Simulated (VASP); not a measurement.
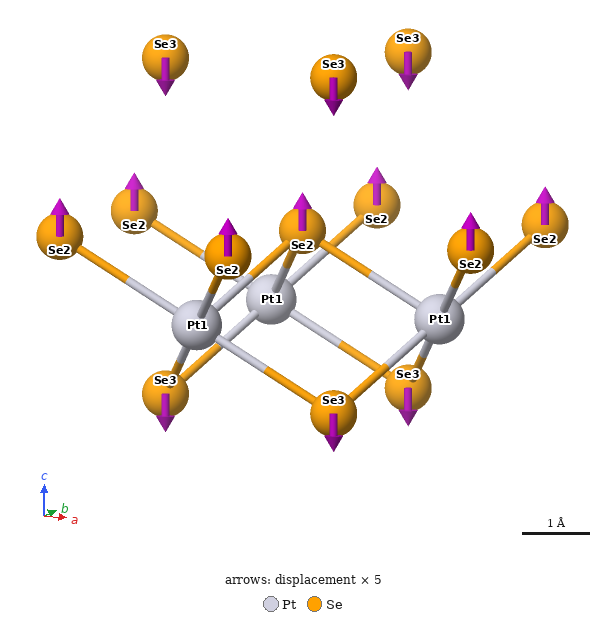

A relaxation of solid PtSe2 (set up in P-3m1). The starting structure is drawn; purple arrows show the displacements (the part carried along by the change of the cell is left out), magnified 5 times.

The picture is a ball-and-stick view of the atoms within 4.2 Å of the atom that moves most (axes of the cell of the calculation), seen slightly off an axis.

The run lets cell and atoms move.

All numbers below come from VASP, Kohn-Sham DFT of a periodic cell, PBE with D3(BJ), VASP PAW PBE potentials, recommended.

The input:
```
PREC = Accurate ; ENCUT = 200
EDIFF = 1E-7 ; ISMEAR = 0
SIGMA = 0.02 ; LREAL = False
LASPH = True ; NELM = 80
ALGO = Normal ; ISIF = 3
LWAVE = False ; LCHARG = False
GGA = PE ; IVDW = 12
IBRION = 2 ; NSW = 80
EDIFFG = -0.002
```

Run as
```bash
cat potpaw_PBE.64/Pt/POTCAR potpaw_PBE.64/Se/POTCAR > POTCAR
mpirun -np 1 vasp_std > vasp.out
```

**Atoms of which element are displaced furthest, and by how much?**

Selenium: up to 0.12 Å, against 0.00 Å for platinum.

**What happened in the run?**

The largest moves relative to the cell, 0.12 Å, are those of Se2 and Se3. Se2 goes along +c. Pt stays in place. Cell: a = b 3.724 → 3.703 Å (−0.6 %), c 5.062 → 4.733 Å (−6.5 %). Volume −7.6 %. Near-neighbour distances that change, for instance: Pt1–Se2 2.495 → 2.502 Å. The space group stays P-3m1 (No. 164). The energy falls by 55.6 meV per atom in 18 geometry steps. Largest force component: 0.59 eV/Å at the start, 0.0019 eV/Å at the end. Pressure: −4.67 GPa at the start and −0.01 GPa at the end. At step 1 the optimiser overshot: the energy rose above the start, and later steps came back. It ran on 1 thread of AMD EPYC 7R13 Processor (Zen 3), with other jobs on the host.

Time and hardware: the PBE+D3(BJ) cell relaxation behind this (3 atoms in its input) took 2 min of wall time on one MPI rank of AMD EPYC 7R13 (Zen 3). The machine was shared with other jobs.

Checking the settings:

A setting needs another look in the VASP run above. ENCUT = 200 eV lies below the default cutoff (ENMAX) of the Pt potential. An incomplete basis shows most in the stress, where it acts as a false pressure (Pulay stress), and so also in a relaxed cell. The usual choice for stresses is about 1.3 times the largest ENMAX.

So the calculation was run again with this line in the INCAR, and nothing else changed:

```
ENCUT = 300
```

|  | first run | second run |
| --- | --- | --- |
| relaxed volume per atom (Å³) | 18.74 | 19.72 |
| relaxed length of the first cell vector (Å) | 3.703 | 3.769 |
| relaxed length of the third cell vector (Å) | 4.733 | 4.808 |

With the change the relaxed volume per atom grows by 0.98 Å³ (5.2 %). As far as this setting goes, the second run's values are the better ones. But the second run ends far from its input cell, whose plane waves it kept, so it should be relaxed again from there. The other settings and the input cell are as before, and weren't tested. The table's cell vectors are those of the input file, which needn't be the axes named or drawn above.

Both runs used VASP 6.6.1, the later one in a build with local bug fixes that don't change this comparison. The second took 144 s on one core of an Intel Xeon 6975P-C, on a shared host.
